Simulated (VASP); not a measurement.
# Geometry relaxation of LaC$_{2}$ (part 2 of 2)

The same run, continued: LaC$_{2}$ (3 atoms in the cell); Kohn-Sham DFT of a periodic cell, LDA, VASP PAW LDA potentials, recommended, no spin polarisation (VASP 6.6.1); cutoff 350 eV, 8×8×8 k-mesh, Gaussian smearing of 0.1 eV. The structure derives from an entry of the Crystallography Open Database.

Geometry of the input (Å; fractional positions):
```
-1.9177  1.9177  3.2335
1.9177  -1.9177  3.2335
1.9177  1.9177  -3.2335
La 0.0000  0.0000  0.0000
C  0.4005  0.4005  1.0000
C  0.5995  0.5995  -0.0000
```

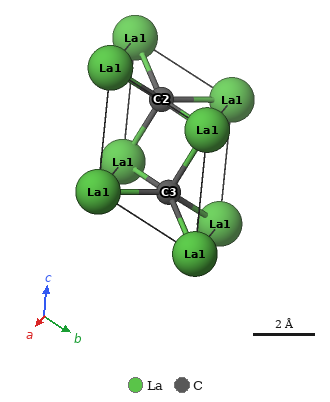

Fig. 1: The geometry at step 3, counting from 0 (ball-and-stick view of the reduced cell, seen slightly off an axis; atoms are numbered from 1 in the order of the input).

**Parts of OUTCAR, continued**
```
 -----------------------------------------------------------------------------------
      0.00000      0.00000      0.00000        -0.000000     -0.000000     -0.000000
      0.00000      0.00000      2.59030        -0.000000     -0.000000     -0.026199
      0.00000      0.00000      3.87664         0.000000      0.000000      0.026199
 -----------------------------------------------------------------------------------
    total drift:                                0.000000      0.000000      0.000000

  FREE ENERGIE OF THE ION-ELECTRON SYSTEM (eV)
  ---------------------------------------------------
  free  energy   TOTEN  =       -26.1684203775 eV

  energy  without entropy=      -26.1643417068  energy(sigma->0) =      -26.16638104

--------------------------------------- Ionic step        2  -------------------------------------------

 number of electron      19.0000002 magnetization

------------------------ aborting loop because EDIFF is reached ----------------------------------------

  FORCE on cell =-STRESS in cart. coord.  units (eV):
  Direction    XX          YY          ZZ          XY          YZ          ZX
  --------------------------------------------------------------------------------------
  -------------------------------------------------------------------------------------
  Total        0.1369765      0.1369765      0.3801346      0.0000000      0.0000000      0.0000000
  in kB        4.6634712      4.6634712     12.9419796      0.0000000      0.0000000      0.0000000
  external PRESSURE =       7.4229740 kB  Pullay stress =       0.0000000 kB

 VOLUME and BASIS-vectors are now :
 -----------------------------------------------------------------------------
  energy-cutoff  :      350.00
  volume of cell :       47.06
      direct lattice vectors                 reciprocal lattice vectors
    -1.910659435  1.910659435  3.222705970     0.000000000  0.261689755  0.155149121
     1.910659435 -1.910659435  3.222705970     0.261689755  0.000000000  0.155149121
     1.910659435  1.910659435 -3.222705970     0.261689755  0.261689755  0.000000000

 POSITION                                       TOTAL-FORCE (eV/Angst)
 -----------------------------------------------------------------------------------
      1.91066      1.91066      3.22271         0.000000      0.000000     -0.000000
      1.91066      1.91066     -0.64229        -0.000000     -0.000000     -0.087819
      0.00000      0.00000      3.86499        -0.000000     -0.000000      0.087819
 -----------------------------------------------------------------------------------
    total drift:                                0.000000      0.000000      0.000000

  FREE ENERGIE OF THE ION-ELECTRON SYSTEM (eV)
  ---------------------------------------------------
  free  energy   TOTEN  =       -26.1686169186 eV

  energy  without entropy=      -26.1645799020  energy(sigma->0) =      -26.16659841

--------------------------------------- Ionic step        3  -------------------------------------------

 number of electron      19.0000002 magnetization

------------------------ aborting loop because EDIFF is reached ----------------------------------------

  FORCE on cell =-STRESS in cart. coord.  units (eV):
  Direction    XX          YY          ZZ          XY          YZ          ZX
  --------------------------------------------------------------------------------------
  -------------------------------------------------------------------------------------
  Total       -0.0306198     -0.0306198      0.1108320      0.0000000     -0.0000000      0.0000000
  in kB       -1.0374278     -1.0374278      3.7550908      0.0000000     -0.0000000      0.0000000
  external PRESSURE =       0.5600784 kB  Pullay stress =       0.0000000 kB

 VOLUME and BASIS-vectors are now :
 -----------------------------------------------------------------------------
  energy-cutoff  :      350.00
  volume of cell :       47.29
      direct lattice vectors                 reciprocal lattice vectors
    -1.913848666  1.913848666  3.227602181     0.000000000  0.261253676  0.154913763
     1.913848666 -1.913848666  3.227602181     0.261253676  0.000000000  0.154913763
     1.913848666  1.913848666 -3.227602181     0.261253676  0.261253676  0.000000000

 POSITION                                       TOTAL-FORCE (eV/Angst)
 -----------------------------------------------------------------------------------
      0.00000      0.00000      0.00000         0.000000      0.000000     -0.000000
      0.00000      0.00000      2.58491         0.000000      0.000000     -0.060059
      0.00000      0.00000      3.87029        -0.000000     -0.000000      0.060059
 -----------------------------------------------------------------------------------
    total drift:                                0.000000      0.000000     -0.000000

  FREE ENERGIE OF THE ION-ELECTRON SYSTEM (eV)
  ---------------------------------------------------
  free  energy   TOTEN  =       -26.1690813128 eV

  energy  without entropy=      -26.1650257661  energy(sigma->0) =      -26.16705354

--------------------------------------- Ionic step        4  -------------------------------------------

 number of electron      19.0000002 magnetization

------------------------ aborting loop because EDIFF is reached ----------------------------------------

  FORCE on cell =-STRESS in cart. coord.  units (eV):
  Direction    XX          YY          ZZ          XY          YZ          ZX
  --------------------------------------------------------------------------------------
  -------------------------------------------------------------------------------------
  Total        0.0743271      0.0743271     -0.4293978      0.0000000      0.0000000      0.0000000
  in kB        2.5221857      2.5221857    -14.5710141      0.0000000      0.0000000      0.0000000
  external PRESSURE =      -3.1755476 kB  Pullay stress =       0.0000000 kB

 VOLUME and BASIS-vectors are now :
 -----------------------------------------------------------------------------
  energy-cutoff  :      350.00
  volume of cell :       47.22
      direct lattice vectors                 reciprocal lattice vectors
    -1.911495309  1.911495309  3.230533123     0.000000000  0.261575321  0.154773216
     1.911495309 -1.911495309  3.230533123     0.261575321  0.000000000  0.154773216
     1.911495309  1.911495309 -3.230533123     0.261575321  0.261575321  0.000000000

 POSITION                                       TOTAL-FORCE (eV/Angst)
 -----------------------------------------------------------------------------------
      0.00000      0.00000     -0.00000         0.000000      0.000000      0.000000
      0.00000      0.00000      2.58435         0.000000      0.000000      0.356816
      1.91150      1.91150      0.64618        -0.000000     -0.000000     -0.356816
 -----------------------------------------------------------------------------------
    total drift:                               -0.000000     -0.000000      0.000000

  FREE ENERGIE OF THE ION-ELECTRON SYSTEM (eV)
  ---------------------------------------------------
  free  energy   TOTEN  =       -26.1680129517 eV

  energy  without entropy=      -26.1640454863  energy(sigma->0) =      -26.16602922

--------------------------------------- Ionic step        5  -------------------------------------------

 number of electron      19.0000002 magnetization

------------------------ aborting loop because EDIFF is reached ----------------------------------------

  FORCE on cell =-STRESS in cart. coord.  units (eV):
  Direction    XX          YY          ZZ          XY          YZ          ZX
  --------------------------------------------------------------------------------------
  -------------------------------------------------------------------------------------
  Total       -0.0135406     -0.0135406      0.0227153      0.0000000      0.0000000      0.0000000
  in kB       -0.4588834     -0.4588834      0.7698117      0.0000000      0.0000000      0.0000000
  external PRESSURE =      -0.0493184 kB  Pullay stress =       0.0000000 kB

 VOLUME and BASIS-vectors are now :
 -----------------------------------------------------------------------------
  energy-cutoff  :      350.00
  volume of cell :       47.28
      direct lattice vectors                 reciprocal lattice vectors
    -1.913464031  1.913464031  3.228081217     0.000000000  0.261306192  0.154890775
     1.913464031 -1.913464031  3.228081217     0.261306192  0.000000000  0.154890775
     1.913464031  1.913464031 -3.228081217     0.261306192  0.261306192  0.000000000

 POSITION                                       TOTAL-FORCE (eV/Angst)
 -----------------------------------------------------------------------------------
      0.00000      0.00000     -0.00000         0.000000      0.000000      0.000000
      0.00000      0.00000      2.58482         0.000000      0.000000      0.009067
      0.00000      0.00000      3.87134        -0.000000     -0.000000     -0.009067
 -----------------------------------------------------------------------------------
    total drift:                               -0.000000      0.000000     -0.000000

  FREE ENERGIE OF THE ION-ELECTRON SYSTEM (eV)
  ---------------------------------------------------
  free  energy   TOTEN  =       -26.1691239139 eV

  energy  without entropy=      -26.1650827880  energy(sigma->0) =      -26.16710335

--------------------------------------- Ionic step        6  -------------------------------------------

 number of electron      19.0000002 magnetization

 Free energy of the ion-electron system (eV)
  ---------------------------------------------------
  ext. energy  EPLUGINS =         0.00000000
  ---------------------------------------------------
  free energy    TOTEN  =       -26.16913078 eV

  energy without entropy =      -26.16508548  energy(sigma->0) =      -26.16710813

 E-fermi :   7.7084     XC(G=0): -10.8421

 val. band max:        7.6713052428   @ k =   0.1250   0.0000   0.0000
 cond. band min:       7.7382449847   @ k =   0.5000   0.5000   0.3750
 fundamental gap:      0.0669397420
 Fermi energy:         7.7084405991

 k-point     1 :       0.0000    0.0000    0.0000
  band No.  band energies     occupation
      1     -24.2552      2.00000
      2      -7.7968      2.00000
      3      -7.7968      2.00000
      4      -7.6746      2.00000
      5      -6.9427      2.00000
      6       2.8475      2.00000
      7       3.0152      2.00000
      8       4.6126      2.00000
      9       4.6126      2.00000
     10       7.6094      1.83865
     11       7.6094      1.83865
     12       8.2737      0.00000
     13       9.8439      0.00000

 k-point     2 :       0.1250    0.0000    0.0000
  band No.  band energies     occupation
      1     -24.2388      2.00000
      2      -8.3171      2.00000
      3      -7.7872      2.00000
      4      -7.7185      2.00000
      5      -6.4258      2.00000
      6       2.2702      2.00000
      7       3.6084      2.00000
      8       4.3261      2.00000
      9       4.3475      2.00000
     10       7.6713      1.40054
     11       7.8311      0.08283
     12       8.5322      0.00000
     13      10.0542      0.00000

 k-point     3 :       0.2500    0.0000    0.0000
  band No.  band energies     occupation
      1     -24.1987      2.00000
      2      -9.0074      2.00000
      3      -7.7987      2.00000
      4      -7.7636      2.00000
      5      -5.7648      2.00000
      6       1.6998      2.00000
      7       3.4567      2.00000
      8       3.7347      2.00000
      9       4.6440      2.00000
     10       7.9715      0.00020
     11       8.4095      0.00000
     12       9.2109      0.00000
     13      10.3628      0.00000

 k-point     4 :       0.3750    0.0000   -0.0000
  band No.  band energies     occupation
      1     -24.1580      2.00000
      2      -9.4918      2.00000
      3      -7.8759      2.00000
      4      -7.7390      2.00000
      5      -5.3048      2.00000
      6       1.2819      2.00000
      7       2.9313      2.00000
      8       3.2420      2.00000
      9       5.3648      2.00000
     10       8.5151      0.00000
     11       9.0712      0.00000
     12       9.8337      0.00000
     13      10.5042      0.00000

 k-point     5 :       0.5000    0.0000    0.0000
  band No.  band energies     occupation
      1     -24.1409      2.00000
      2      -9.6645      2.00000
      3      -7.9073      2.00000
      4      -7.7286      2.00000
      5      -5.1398      2.00000
      6       1.1254      2.00000
      7       2.7306      2.00000
      8       3.0584      2.00000
      9       5.6935      2.00000
     10       8.8626      0.00000
     11       9.3546      0.00000
     12      10.0238      0.00000
     13      10.5040      0.00000

 [... the levels of 18 k-points are left out ...]

 k-point    24 :       0.3750    0.1250    0.1250
  band No.  band energies     occupation
      1     -24.1098      2.00000
      2      -9.2922      2.00000
      3      -8.1838      2.00000
      4      -7.9161      2.00000
      5      -5.8802      2.00000
      6       1.4585      2.00000
      7       3.5944      2.00000
      8       3.7582      2.00000
      9       5.6974      2.00000
     10       8.0341      0.00000
     11       8.2352      0.00000
     12      10.1388      0.00000
     13      10.2924      0.00000

 [... further k-points ...]

------------------------ aborting loop because EDIFF is reached ----------------------------------------

  FORCE on cell =-STRESS in cart. coord.  units (eV):
  Direction    XX          YY          ZZ          XY          YZ          ZX
  --------------------------------------------------------------------------------------
  -------------------------------------------------------------------------------------
  Total        0.0022632      0.0022632     -0.0032419      0.0000000      0.0000000      0.0000000
  in kB        0.0767058      0.0767058     -0.1098763      0.0000000      0.0000000      0.0000000
  external PRESSURE =       0.0145117 kB  Pullay stress =       0.0000000 kB

 VOLUME and BASIS-vectors are now :
 -----------------------------------------------------------------------------
  energy-cutoff  :      350.00
  volume of cell :       47.27
      direct lattice vectors                 reciprocal lattice vectors
    -1.913077717  1.913077717  3.229062150     0.000000000  0.261358959  0.154843721
     1.913077717 -1.913077717  3.229062150     0.261358959  0.000000000  0.154843721
     1.913077717  1.913077717 -3.229062150     0.261358959  0.261358959  0.000000000

 POSITION                                       TOTAL-FORCE (eV/Angst)
 -----------------------------------------------------------------------------------
      0.00000      0.00000     -0.00000         0.000000      0.000000      0.000000
      0.00000      0.00000      2.58585        -0.000000     -0.000000     -0.000997
      1.91308      1.91308      0.64321        -0.000000     -0.000000      0.000997
 -----------------------------------------------------------------------------------
    total drift:                               -0.000000     -0.000000      0.000000

  FREE ENERGIE OF THE ION-ELECTRON SYSTEM (eV)
  ---------------------------------------------------
  free  energy   TOTEN  =       -26.1691307830 eV

  energy  without entropy=      -26.1650854794  energy(sigma->0) =      -26.16710813

 reached required accuracy - stopping structural energy minimisation
```

**CONTCAR**
```
LaC2
   1.00000000000000
    -1.9130777168215096    1.9130777168215096    3.2290621495468215
     1.9130777168215096   -1.9130777168215096    3.2290621495468215
     1.9130777168215096    1.9130777168215096   -3.2290621495468215
  La              C
     1     2
Direct
     0.0000000000000000    0.0000000000000000    0.0000000000000000
     0.4004026091930131    0.4004026091930131    0.0000000000000000
     0.5995973908069868    0.5995973908069868    1.0000000000000000

  0.00000000E+00  0.00000000E+00  0.00000000E+00
  0.00000000E+00  0.00000000E+00  0.00000000E+00
  0.00000000E+00  0.00000000E+00  0.00000000E+00
```

**Trajectory as extended XYZ (Å, eV, eV/Å), 6 frames, from step=0 to step=5**
```
3
Lattice="-1.9177 1.9177 3.2335 1.9177 -1.9177 3.2335 1.9177 1.9177 -3.2335" Properties=species:S:1:pos:R:3:forces:R:3 step=0 energy=-26.16842
La    0.0000    0.0000    0.0000    0.0000   0.0000   0.0000
C     0.0000    0.0000    2.5903    0.0000   0.0000  -0.0262
C     0.0000    0.0000    3.8766    0.0000   0.0000   0.0262
3
Lattice="-1.9107 1.9107 3.2227 1.9107 -1.9107 3.2227 1.9107 1.9107 -3.2227" Properties=species:S:1:pos:R:3:forces:R:3 step=1 energy=-26.16862
La    1.9107    1.9107    3.2227    0.0000   0.0000   0.0000
C     1.9107    1.9107   -0.6423    0.0000   0.0000  -0.0878
C     0.0000    0.0000    3.8650    0.0000   0.0000   0.0878
3
Lattice="-1.9138 1.9138 3.2276 1.9138 -1.9138 3.2276 1.9138 1.9138 -3.2276" Properties=species:S:1:pos:R:3:forces:R:3 step=2 energy=-26.16908
La    0.0000    0.0000    0.0000    0.0000   0.0000   0.0000
C     0.0000    0.0000    2.5849    0.0000   0.0000  -0.0601
C     0.0000    0.0000    3.8703    0.0000   0.0000   0.0601
3
Lattice="-1.9115 1.9115 3.2305 1.9115 -1.9115 3.2305 1.9115 1.9115 -3.2305" Properties=species:S:1:pos:R:3:forces:R:3 step=3 energy=-26.16801
La    0.0000    0.0000    0.0000    0.0000   0.0000   0.0000
C     0.0000    0.0000    2.5844    0.0000   0.0000   0.3568
C     1.9115    1.9115    0.6462    0.0000   0.0000  -0.3568
3
Lattice="-1.9135 1.9135 3.2281 1.9135 -1.9135 3.2281 1.9135 1.9135 -3.2281" Properties=species:S:1:pos:R:3:forces:R:3 step=4 energy=-26.16912
La    0.0000    0.0000    0.0000    0.0000   0.0000   0.0000
C     0.0000    0.0000    2.5848    0.0000   0.0000   0.0091
C     0.0000    0.0000    3.8713    0.0000   0.0000  -0.0091
3
Lattice="-1.9131 1.9131 3.2291 1.9131 -1.9131 3.2291 1.9131 1.9131 -3.2291" Properties=species:S:1:pos:R:3:forces:R:3 step=5 energy=-26.16913
La    0.0000    0.0000    0.0000    0.0000   0.0000   0.0000
C     0.0000    0.0000    2.5859    0.0000   0.0000  -0.0010
C     1.9131    1.9131    0.6432    0.0000   0.0000   0.0010
```

**Key numbers**

```json
{"quantity": "outcome", "value": "converged"}
{"quantity": "space group (tolerance 0.01 Å)", "value": "I4/mmm (139)"}
{"quantity": "electrons treated", "value": "19"}
{"quantity": "free energy", "value": "−26.1691 eV"}
{"quantity": "Fermi energy", "value": "7.708 eV"}
{"quantity": "gap on the k-point mesh", "value": "none (metallic)"}
{"quantity": "pressure", "value": "0.00 GPa"}
{"quantity": "final volume", "value": "47.27 Å³"}
{"quantity": "largest force (length of the vector) at the end", "value": "0.001 eV/Å"}
{"quantity": "final cell", "value": "a = 4.213 Å, b = 4.213 Å, c = 4.213 Å, α = 125.98°, β = 125.98°, γ = 79.92°"}
{"quantity": "wall time", "value": "94 s"}
{"quantity": "peak memory", "value": "0.16 GiB"}
```

Hardware used: one MPI rank of Intel Xeon Platinum 8259CL (Skylake/Cascade Lake). The host was shared with other jobs.

Refining the calculation:

There is a fault in the input of the VASP run above. ENCUT = 350 eV lies below the default cutoff (ENMAX) of the C potential. An incomplete basis shows most in the stress, where it acts as a false pressure (Pulay stress), and so also in a relaxed cell. The usual choice for stresses is about 1.3 times the largest ENMAX.

The run was repeated with this line in the INCAR, all else as before:

```
ENCUT = 520
```

|  | first run | second run |
| --- | --- | --- |
| relaxed volume per atom (Å³) | 15.76 | 16.13 |
| relaxed length of the first cell vector (Å) | 4.213 | 4.242 |

With the change the relaxed volume per atom grows by 0.37 Å³ (2.3 %). As far as this setting goes, the second run's values are the better ones. The other settings and the input cell are as before, and weren't tested.

Both runs used VASP 6.6.1, the later one in a build with local bug fixes that don't change this comparison. The second took 126 s on one core of an Intel Xeon Platinum 8375C, on a shared host.

The run was started with:

```sh
cat potpaw_LDA.64/La/POTCAR potpaw_LDA.64/C/POTCAR > POTCAR
mpirun -np 1 vasp_std > vasp.out
```
